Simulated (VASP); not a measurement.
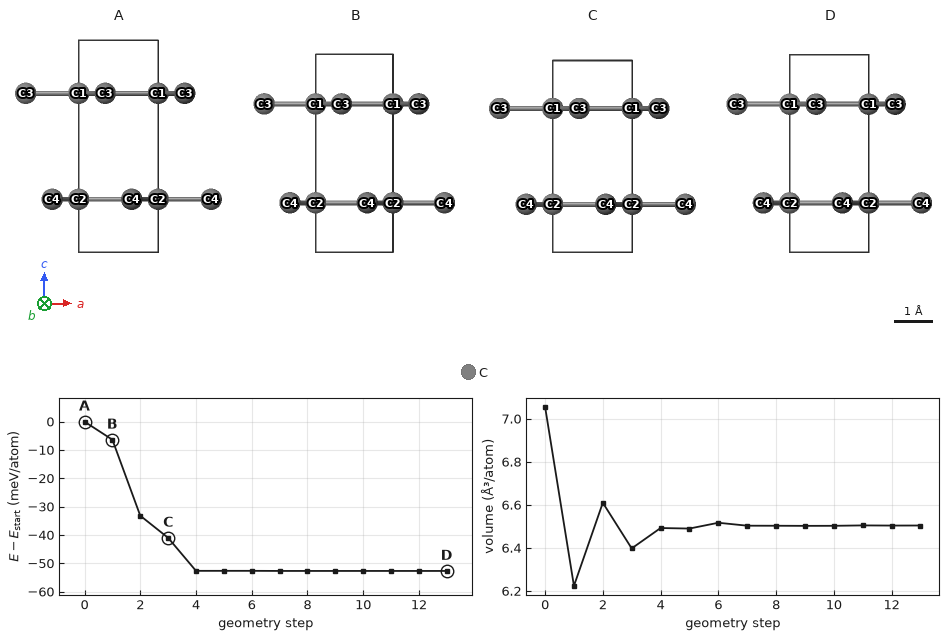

Frames of a relaxation of solid C (set up in P6_3/mmc), marked on the history of the run. Style: ball-and-stick. Shown: the cell of the calculation, along the b axis.

The run lets cell and atoms move.

All numbers below come from VASP 6.6.1, Kohn-Sham DFT of a periodic cell, PBE with D3(BJ), VASP PAW PBE potentials, recommended.

Input file:
```
PREC = Accurate
ENCUT = 250
EDIFF = 1E-7
ISMEAR = 0
SIGMA = 0.02
LREAL = F
LASPH = T
NELM = 100
ALGO = Normal
ISIF = 3
LWAVE = F
LCHARG = F
GGA = PE
IVDW = 12
IBRION = 2
NSW = 80
EDIFFG = -0.002
```

Run as
```bash
cat potpaw_PBE.64/C/POTCAR > POTCAR
mpirun -np 1 vasp_std > vasp.out
```

What happens along the run?

Over 13 geometry steps the energy falls by 52.7 meV per atom. All forces vanish by symmetry, so only the cell relaxes. Pressure: −19.21 GPa at the start and 0.01 GPa at the end. The atoms keep their places relative to the cell (all moves are under 0.005 Å). The drawn cell changes as follows: a = b 2.417 → 2.404 Å (−0.5 %), c 5.579 → 5.197 Å (−6.8 %); the volume changes by −7.8 %. Near-neighbour distances that change, for instance: C1–C3 1.395 → 1.388 Å. The space group stays P6_3/mmc (No. 194). It ran on 1 thread of AMD EPYC 9R45 96-Core Processor (Zen 5) (shared host). From step 0 to 1: volume −11.8 %, energy −6.4 meV per atom. From step 1 to 3: volume +2.8 %, energy −34.6 meV per atom. From step 3 to 13: volume +1.7 %, energy −11.7 meV per atom.

```csv
step,"E − E(0), meV/atom","pressure, GPa","volume, Å³/atom"
0,0.00,-19.21,7.056
1,-6.38,34.21,6.224
2,-33.19,7.48,6.610
3,-40.99,-3.41,6.398
4,-52.65,0.94,6.492
5,-52.64,0.84,6.490
6,-52.64,-1.03,6.517
7,-52.68,-0.09,6.503
8,-52.68,-0.09,6.503
9,-52.68,-0.04,6.503
10,-52.68,-0.06,6.503
11,-52.68,0.01,6.505
12,-52.68,0.00,6.504
13,-52.68,0.01,6.504
```

Timing: the PBE+D3(BJ) cell relaxation behind this (4 atoms in its input) took 33 s on one MPI rank of AMD EPYC 9R45 (Zen 5). The machine was shared, so the time is rough.

Follow-up:

There is a fault in the input of the VASP run above. ENCUT = 250 eV lies below the default cutoff (ENMAX) of the C potential. An incomplete basis shows most in the stress, where it acts as a false pressure (Pulay stress), and so also in a relaxed cell. The usual choice for stresses is about 1.3 times the largest ENMAX.

So the calculation was run again with this line in the INCAR, and nothing else changed:

```
ENCUT = 520
```

|  | first run | second run |
| --- | --- | --- |
| relaxed volume per atom (Å³) | 6.50 | 8.51 |
| relaxed length of the first cell vector (Å) | 2.404 | 2.466 |
| relaxed length of the third cell vector (Å) | 5.197 | 6.467 |

With the change the relaxed volume per atom grows by 2.01 Å³ (31 %). As far as this setting goes, the second run's values are the better ones. But the second run ends far from its input cell, whose plane waves it kept, so it should be relaxed again from there. The other settings and the input cell are as before, and weren't tested. The table's cell vectors are those of the input file, which needn't be the axes named or drawn above.

Both runs used VASP 6.6.1, the later one in a build with local bug fixes that don't change this comparison. The second took 86 s on one core of an Intel Xeon 6975P-C, on a shared host.
